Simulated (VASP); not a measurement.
**Run report: Re, geometry relaxation (part 4 of 4)**

The same run, continued: Re (slab, 5 atoms in the cell); Kohn-Sham DFT of a periodic cell, PBE with D3(BJ), VASP PAW PBE potentials, recommended, no spin polarisation (VASP 6.6.1); cutoff 520 eV, 8×8×1 k-mesh, fermi-dirac of 0.05 eV. The structure derives from an entry of the Crystallography Open Database. It belongs to a series of runs on one base structure; here: dispersion = D3(BJ); the (1 1 1) slab of Re, cut from the database cell, not relaxed.

Geometry of the input (Å; fractional positions):
```
2.7931  -0.0000  0.0000
-1.3965  2.4189  -0.0000
0.0000  0.0000  24.1221
Re 0.6667  0.3333  0.3109
Re 0.3333  0.6667  0.4055
Re 0.0000  0.0000  0.5000
Re 0.6667  0.3333  0.5945
Re 0.3333  0.6667  0.6891
```

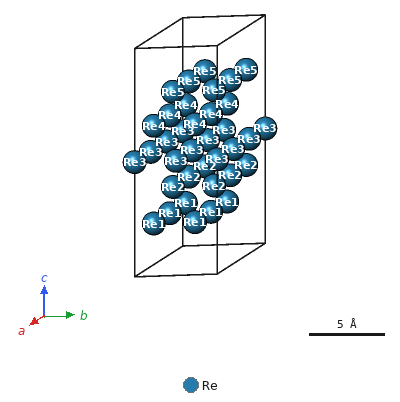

Fig. 1: The geometry at step 6, counting from 0 (spheres-only view of the 3 × 2 repeat of the cell, with the vacuum cut short, seen slightly off an axis; atoms are numbered from 1 in the order of the input).

### Parts of OUTCAR, continued
```
  FORCE on cell =-STRESS in cart. coord.  units (eV):
  Direction    XX          YY          ZZ          XY          YZ          ZX
  --------------------------------------------------------------------------------------
  -------------------------------------------------------------------------------------
  Total      -9.83626    -9.83626    -3.70476    -0.00000     0.00000     0.00000
  in kB     -96.70076   -96.70076   -36.42170    -0.00000     0.00000     0.00000
  external pressure =      -76.61 kB  Pullay stress =        0.00 kB

 VOLUME and BASIS-vectors are now :
 -----------------------------------------------------------------------------
  energy-cutoff  :      520.00
  volume of cell :      162.97
      direct lattice vectors                 reciprocal lattice vectors
     2.793071786  0.000000000  0.000000000     0.358028750  0.206707995  0.000000000
    -1.396535893  2.418871121  0.000000000     0.000000000  0.413415990  0.000000000
     0.000000000  0.000000000 24.122134253     0.000000000  0.000000000  0.041455702

 POSITION                                       TOTAL-FORCE (eV/Angst)
 -----------------------------------------------------------------------------------
      1.39654      0.80629      7.50000         0.000000     -0.000000      1.517106
     -0.00000      1.61258      9.78053        -0.000000      0.000000     -1.504845
      0.00000      0.00000     11.99919        -0.000000     -0.000000      0.026998
      1.39654      0.80629     14.28980         0.000000      0.000000     -0.021712
     -0.00000      1.61258     16.39034         0.000000      0.000000     -0.017547
 -----------------------------------------------------------------------------------
    total drift:                                0.000000     -0.000000     -0.002422

  FREE ENERGIE OF THE ION-ELECTRON SYSTEM (eV)
  ---------------------------------------------------
  free  energy   TOTEN  =       -61.9252612845 eV

  energy  without entropy=      -61.8797953054  energy(sigma->0) =      -61.90252829

--------------------------------------- Ionic step       12  -------------------------------------------

 number of electron      34.9999999 magnetization

 dipolmoment           0.000000      0.000000     -0.003751 electrons x Angstroem

 Free energy of the ion-electron system (eV)
  ---------------------------------------------------
  ext. energy  EPLUGINS =         0.00000000
  ---------------------------------------------------
  free energy    TOTEN  =       -59.45713151 eV

  energy without entropy =      -59.41173954  energy(sigma->0) =      -59.43443552

 E-fermi :   0.9290     XC(G=0):  -7.1490

 val. band max:        0.8934769634   @ k =   0.1250   0.1250   0.0000
 cond. band min:       0.9765019024   @ k =   0.3750  -0.0000   0.0000
 fundamental gap:      0.0830249390
 Fermi energy:         0.9290316165

 k-point     1 :       0.0000    0.0000    0.0000
  band No.  band energies     occupation
      1      -8.6806      2.00000
      2      -7.6502      2.00000
      3      -6.3857      2.00000
      4      -5.6830      2.00000
      5      -5.6534      2.00000
      6      -1.5948      2.00000
      7      -1.1733      2.00000
      8      -1.1141      2.00000
      9      -1.1141      2.00000
     10      -0.9167      2.00000
     11      -0.9167      2.00000
     12      -0.8194      2.00000
     13      -0.7825      2.00000
     14      -0.7825      2.00000
     15      -0.5185      2.00000
     16      -0.3882      2.00000
     17      -0.3882      2.00000
     18      -0.2285      2.00000
     19      -0.2285      2.00000
     20       0.8312      1.75248
     21       1.5335      0.00001

 k-point     2 :       0.1250    0.0000    0.0000
  band No.  band energies     occupation
      1      -8.0915      2.00000
      2      -7.0862      2.00000
      3      -5.8189      2.00000
      4      -5.1044      2.00000
      5      -5.0551      2.00000
      6      -2.2006      2.00000
      7      -1.8210      2.00000
      8      -1.6836      2.00000
      9      -1.5109      2.00000
     10      -1.1676      2.00000
     11      -0.8411      2.00000
     12      -0.6583      2.00000
     13      -0.5816      2.00000
     14      -0.5365      2.00000
     15      -0.3856      2.00000
     16      -0.2729      2.00000
     17      -0.1340      2.00000
     18      -0.0236      2.00000
     19       0.2561      2.00000
     20       0.2852      1.99999
     21       0.6405      1.99378

 k-point     3 :       0.2500    0.0000    0.0000
  band No.  band energies     occupation
      1      -6.6533      2.00000
      2      -5.8486      2.00000
      3      -4.8648      2.00000
      4      -4.2204      2.00000
      5      -3.8270      2.00000
      6      -3.3292      2.00000
      7      -2.7789      2.00000
      8      -2.3823      2.00000
      9      -2.1033      2.00000
     10      -1.5147      2.00000
     11      -1.0551      2.00000
     12      -0.9190      2.00000
     13      -0.7320      2.00000
     14      -0.4680      2.00000
     15      -0.4178      2.00000
     16      -0.1665      2.00000
     17       0.1648      2.00000
     18       0.6758      1.98745
     19       1.0003      0.38775
     20       1.1171      0.04543
     21       1.4747      0.00004

 k-point     4 :       0.3750   -0.0000    0.0000
  band No.  band energies     occupation
      1      -5.5985      2.00000
      2      -5.2608      2.00000
      3      -4.9322      2.00000
      4      -4.4106      2.00000
      5      -4.2421      2.00000
      6      -3.9074      2.00000
      7      -3.5143      2.00000
      8      -2.5340      2.00000
      9      -1.7243      2.00000
     10      -1.0319      2.00000
     11      -0.9391      2.00000
     12      -0.8455      2.00000
     13      -0.7431      2.00000
     14      -0.0458      2.00000
     15       0.0662      2.00000
     16       0.5862      1.99790
     17       0.9765      0.55801
     18       1.2846      0.00163
     19       2.6159      0.00000
     20       2.6410      0.00000
     21       3.0720      0.00000

 k-point     5 :       0.5000    0.0000    0.0000
  band No.  band energies     occupation
      1      -5.5094      2.00000
      2      -5.4335      2.00000
      3      -4.9113      2.00000
      4      -4.6215      2.00000
      5      -4.5141      2.00000
      6      -4.1065      2.00000
      7      -3.8219      2.00000
      8      -2.6846      2.00000
      9      -1.7115      2.00000
     10      -1.1393      2.00000
     11      -1.0302      2.00000
     12      -0.6593      2.00000
     13      -0.2300      2.00000
     14      -0.1732      2.00000
     15       0.8516      1.64931
     16       1.2922      0.00140
     17       1.7854      0.00000
     18       2.3977      0.00000
     19       3.0170      0.00000
     20       3.6511      0.00000
     21       4.2034      0.00000

 [... the levels of 4 k-points are left out ...]

 k-point    10 :       0.3750    0.2500    0.0000
  band No.  band energies     occupation
      1      -4.3471      2.00000
      2      -4.0716      2.00000
      3      -3.7259      2.00000
      4      -3.5223      2.00000
      5      -3.4235      2.00000
      6      -3.1233      2.00000
      7      -2.8857      2.00000
      8      -2.7606      2.00000
      9      -2.4824      2.00000
     10      -1.8935      2.00000
     11      -1.4270      2.00000
     12      -1.2158      2.00000
     13      -0.8089      2.00000
     14      -0.6016      2.00000
     15      -0.1895      2.00000
     16      -0.0436      2.00000
     17       0.6972      1.98081
     18       1.2194      0.00600
     19       1.8303      0.00000
     20       2.3152      0.00000
     21       2.8169      0.00000

------------------------ aborting loop because EDIFF is reached ----------------------------------------

 vacuum level on the upper side and lower side of the slab       (xc-potential included)        -0.065         0.003

 Edisp (eV)   -2.46821

 E8    (eV) :    -1.2770

  FORCE on cell =-STRESS in cart. coord.  units (eV):
  Direction    XX          YY          ZZ          XY          YZ          ZX
  --------------------------------------------------------------------------------------
  -------------------------------------------------------------------------------------
  Total      -9.81433    -9.81433    -3.63851    -0.00000     0.00000    -0.00000
  in kB     -96.48520   -96.48520   -35.77036    -0.00000     0.00000    -0.00000
  external pressure =      -76.25 kB  Pullay stress =        0.00 kB

 VOLUME and BASIS-vectors are now :
 -----------------------------------------------------------------------------
  energy-cutoff  :      520.00
  volume of cell :      162.97
      direct lattice vectors                 reciprocal lattice vectors
     2.793071786  0.000000000  0.000000000     0.358028750  0.206707995  0.000000000
    -1.396535893  2.418871121  0.000000000     0.000000000  0.413415990  0.000000000
     0.000000000  0.000000000 24.122134253     0.000000000  0.000000000  0.041455702

 POSITION                                       TOTAL-FORCE (eV/Angst)
 -----------------------------------------------------------------------------------
      1.39654      0.80629      7.50000        -0.000000      0.000000      1.518378
     -0.00000      1.61258      9.78053        -0.000000     -0.000000     -1.499040
      1.39654      2.41887     12.00116        -0.000000     -0.000000     -0.004756
      1.39654      0.80629     14.28808        -0.000000      0.000000     -0.010463
     -0.00000      1.61258     16.38807         0.000000      0.000000     -0.004119
 -----------------------------------------------------------------------------------
    total drift:                                0.000000     -0.000000      0.004121

  FREE ENERGIE OF THE ION-ELECTRON SYSTEM (eV)
  ---------------------------------------------------
  free  energy   TOTEN  =       -61.9253384025 eV

  energy  without entropy=      -61.8799464299  energy(sigma->0) =      -61.90264242

 reached required accuracy - stopping structural energy minimisation

 vacuum level on the upper side and lower side of the slab         6.018         6.092
```

### CONTCAR
```
Re
   1.00000000000000
     2.7930717857000000    0.0000000000000000    0.0000000000000000
    -1.3965358928000000    2.4188711210000000    0.0000000000000000
     0.0000000000000000    0.0000000000000000   24.1221342531999987
  Re
     5
Selective dynamics
Direct
     0.6666666667000030    0.3333333332999970    0.3109177620999972   F   F   F
     0.3333333332999970    0.6666666667000030    0.4054588811000031   F   F   F
     1.0000000000000000    1.0000000000000000    0.4975166334579809   T   T   T
     0.6666666667000030    0.3333333332999970    0.5923224374687955   T   T   T
     0.3333333332999970    0.6666666667000030    0.6793788119104570   T   T   T

  0.00000000E+00  0.00000000E+00  0.00000000E+00
  0.00000000E+00  0.00000000E+00  0.00000000E+00
  0.00000000E+00  0.00000000E+00  0.00000000E+00
  0.00000000E+00  0.00000000E+00  0.00000000E+00
  0.00000000E+00  0.00000000E+00  0.00000000E+00
```

### Trajectory as extended XYZ (Å, eV, eV/Å), 12 frames, from step=0 to step=11
```
5
Lattice="2.7931 0.0000 0.0000 -1.3965 2.4189 0.0000 0.0000 0.0000 24.1221" Properties=species:S:1:pos:R:3:forces:R:3 step=0 energy=-61.73594
Re    1.3965    0.8063    7.5000    0.0000   0.0000   1.6886
Re    0.0000    1.6126    9.7805    0.0000   0.0000  -1.1879
Re    0.0000    0.0000   12.0611    0.0000   0.0000  -0.0023
Re    1.3965    0.8063   14.3416    0.0000   0.0000   1.1919
Re    0.0000    1.6126   16.6221    0.0000   0.0000  -1.6902
5
Lattice="2.7931 0.0000 0.0000 -1.3965 2.4189 0.0000 0.0000 0.0000 24.1221" Properties=species:S:1:pos:R:3:forces:R:3 step=1 energy=-61.87459
Re    1.3965    0.8063    7.5000    0.0000   0.0000   1.6771
Re    0.0000    1.6126    9.7805    0.0000   0.0000  -1.0359
Re    1.3965    2.4189   12.0610    0.0000   0.0000  -0.0246
Re    1.3965    0.8063   14.3991    0.0000   0.0000   0.0146
Re    0.0000    1.6126   16.5406    0.0000   0.0000  -0.6313
5
Lattice="2.7931 0.0000 0.0000 -1.3965 2.4189 0.0000 0.0000 0.0000 24.1221" Properties=species:S:1:pos:R:3:forces:R:3 step=2 energy=-61.88063
Re    1.3965    0.8063    7.5000    0.0000   0.0000   1.6796
Re    0.0000    1.6126    9.7805    0.0000   0.0000  -1.0077
Re    0.0000    0.0000   12.0609    0.0000   0.0000  -0.0306
Re    1.3965    0.8063   14.4126    0.0000   0.0000  -0.3855
Re    0.0000    1.6126   16.5215    0.0000   0.0000  -0.2558
5
Lattice="2.7931 0.0000 0.0000 -1.3965 2.4189 0.0000 0.0000 0.0000 24.1221" Properties=species:S:1:pos:R:3:forces:R:3 step=3 energy=-61.89068
Re    1.3965    0.8063    7.5000    0.0000   0.0000   1.6765
Re    0.0000    1.6126    9.7805    0.0000   0.0000  -1.0495
Re    1.3965    2.4189   12.0594    0.0000   0.0000  -0.0772
Re    1.3965    0.8063   14.3965    0.0000   0.0000  -0.3422
Re    0.0000    1.6126   16.5037    0.0000   0.0000  -0.2075
5
Lattice="2.7931 0.0000 0.0000 -1.3965 2.4189 0.0000 0.0000 0.0000 24.1221" Properties=species:S:1:pos:R:3:forces:R:3 step=4 energy=-61.91094
Re    1.3965    0.8063    7.5000    0.0000   0.0000   1.6482
Re    0.0000    1.6126    9.7805    0.0000   0.0000  -1.1762
Re    0.0000    0.0000   12.0547    0.0000   0.0000  -0.2495
Re    1.3965    0.8063   14.3483    0.0000   0.0000  -0.1672
Re    0.0000    1.6126   16.4505    0.0000   0.0000  -0.0554
5
Lattice="2.7931 0.0000 0.0000 -1.3965 2.4189 0.0000 0.0000 0.0000 24.1221" Properties=species:S:1:pos:R:3:forces:R:3 step=5 energy=-61.89796
Re    1.3965    0.8063    7.5000    0.0000   0.0000   1.5915
Re    0.0000    1.6126    9.7805    0.0000   0.0000  -1.4325
Re    1.3965    2.4189   12.0454    0.0000   0.0000  -0.7650
Re    1.3965    0.8063   14.2520    0.0000   0.0000   0.3082
Re    0.0000    1.6126   16.3440    0.0000   0.0000   0.2978
5
Lattice="2.7931 0.0000 0.0000 -1.3965 2.4189 0.0000 0.0000 0.0000 24.1221" Properties=species:S:1:pos:R:3:forces:R:3 step=6 energy=-61.91520
Re    1.3965    0.8063    7.5000    0.0000   0.0000   1.6311
Re    0.0000    1.6126    9.7805    0.0000   0.0000  -1.2571
Re    0.0000    0.0000   12.0518    0.0000   0.0000  -0.3819
Re    1.3965    0.8063   14.3185    0.0000   0.0000  -0.0418
Re    0.0000    1.6126   16.4175    0.0000   0.0000   0.0497
5
Lattice="2.7931 0.0000 0.0000 -1.3965 2.4189 0.0000 0.0000 0.0000 24.1221" Properties=species:S:1:pos:R:3:forces:R:3 step=7 energy=-61.92420
Re    1.3965    0.8063    7.5000    0.0000   0.0000   1.5571
Re    0.0000    1.6126    9.7805    0.0000   0.0000  -1.4273
Re   -1.3965    2.4189   12.0156    0.0000   0.0000  -0.1033
Re    1.3965    0.8063   14.2967    0.0000   0.0000   0.0391
Re    0.0000    1.6126   16.4021    0.0000   0.0000  -0.0657
5
Lattice="2.7931 0.0000 0.0000 -1.3965 2.4189 0.0000 0.0000 0.0000 24.1221" Properties=species:S:1:pos:R:3:forces:R:3 step=8 energy=-61.92491
Re    1.3965    0.8063    7.5000    0.0000   0.0000   1.5271
Re    0.0000    1.6126    9.7805    0.0000   0.0000  -1.5001
Re    0.0000    0.0000   12.0021    0.0000   0.0000   0.0065
Re    1.3965    0.8063   14.2886    0.0000   0.0000   0.0715
Re    0.0000    1.6126   16.3963    0.0000   0.0000  -0.1050
5
Lattice="2.7931 0.0000 0.0000 -1.3965 2.4189 0.0000 0.0000 0.0000 24.1221" Properties=species:S:1:pos:R:3:forces:R:3 step=9 energy=-61.92472
Re    1.3965    0.8063    7.5000    0.0000   0.0000   1.5090
Re    0.0000    1.6126    9.7805    0.0000   0.0000  -1.5152
Re    1.3965    2.4189   11.9957    0.0000   0.0000   0.0560
Re    1.3965    0.8063   14.2913    0.0000   0.0000  -0.1454
Re    0.0000    1.6126   16.3831    0.0000   0.0000   0.0955
5
Lattice="2.7931 0.0000 0.0000 -1.3965 2.4189 0.0000 0.0000 0.0000 24.1221" Properties=species:S:1:pos:R:3:forces:R:3 step=10 energy=-61.92526
Re    1.3965    0.8063    7.5000    0.0000   0.0000   1.5171
Re    0.0000    1.6126    9.7805    0.0000   0.0000  -1.5048
Re    0.0000    0.0000   11.9992    0.0000   0.0000   0.0270
Re    1.3965    0.8063   14.2898    0.0000   0.0000  -0.0217
Re    0.0000    1.6126   16.3903    0.0000   0.0000  -0.0175
5
Lattice="2.7931 0.0000 0.0000 -1.3965 2.4189 0.0000 0.0000 0.0000 24.1221" Properties=species:S:1:pos:R:3:forces:R:3 step=11 energy=-61.92534
Re    1.3965    0.8063    7.5000    0.0000   0.0000   1.5184
Re    0.0000    1.6126    9.7805    0.0000   0.0000  -1.4990
Re    1.3965    2.4189   12.0012    0.0000   0.0000  -0.0048
Re    1.3965    0.8063   14.2881    0.0000   0.0000  -0.0105
Re    0.0000    1.6126   16.3881    0.0000   0.0000  -0.0041
```

### Key numbers

- outcome: converged
- electrons treated: 35
- free energy: −61.9253 eV
- dispersion energy: −2.4682 eV
- Fermi energy: 0.929 eV
- gap on the k-point mesh: none (metallic)
- final volume: 162.97 Å³
- largest force (length of the vector) at the end, held atoms and coordinates included: 1.518 eV/Å
- wall time: 11 min
- peak memory: 0.33 GiB

### Remarks

Spin–orbit coupling is left out, which matters for Re.

Hardware used: one MPI rank of Intel Xeon Platinum 8488C (Sapphire Rapids). The host was shared with other jobs.

A closer look at the VASP input:

The output of the VASP run above holds a warning:

```
Your highest band is occupied at some k-points! Unless you are
performing a calculation for an insulator or semiconductor, without
unoccupied bands, you have included TOO FEW BANDS!! Please increase
the parameter NBANDS in file INCAR to ensure that the highest band
is unoccupied at all k-points. It is always recommended to include
a few unoccupied bands to accelerate the convergence of
molecular-dynamics runs (even for insulators or semiconductors),
since the presence of unoccupied bands improves wavefunction
prediction and helps to suppress 'band-crossings'.
```

With 21 bands the highest one wasn't always empty. A run without an empty band can't tell whether further states should be occupied, and if they should, its results are off.

So the calculation was run again with this line in the INCAR, all else as before:

```
NBANDS = 30
```

The warning no longer appears.

|  | first run | second run |
| --- | --- | --- |
| energy per atom, σ → 0 (eV) | -12.3805 | -12.3805 |
| pressure (GPa) | -7.62 | -7.62 |

Here the values hardly move, which could only be known by checking.

Both runs used VASP 6.6.1, the later one in a build with local bug fixes. The second took 13 min on one core of an Intel Xeon 6975P-C, on a shared host.

The run was started with:

```sh
cat potpaw_PBE.64/Re/POTCAR > POTCAR
mpirun -np 1 vasp_std > vasp.out
```
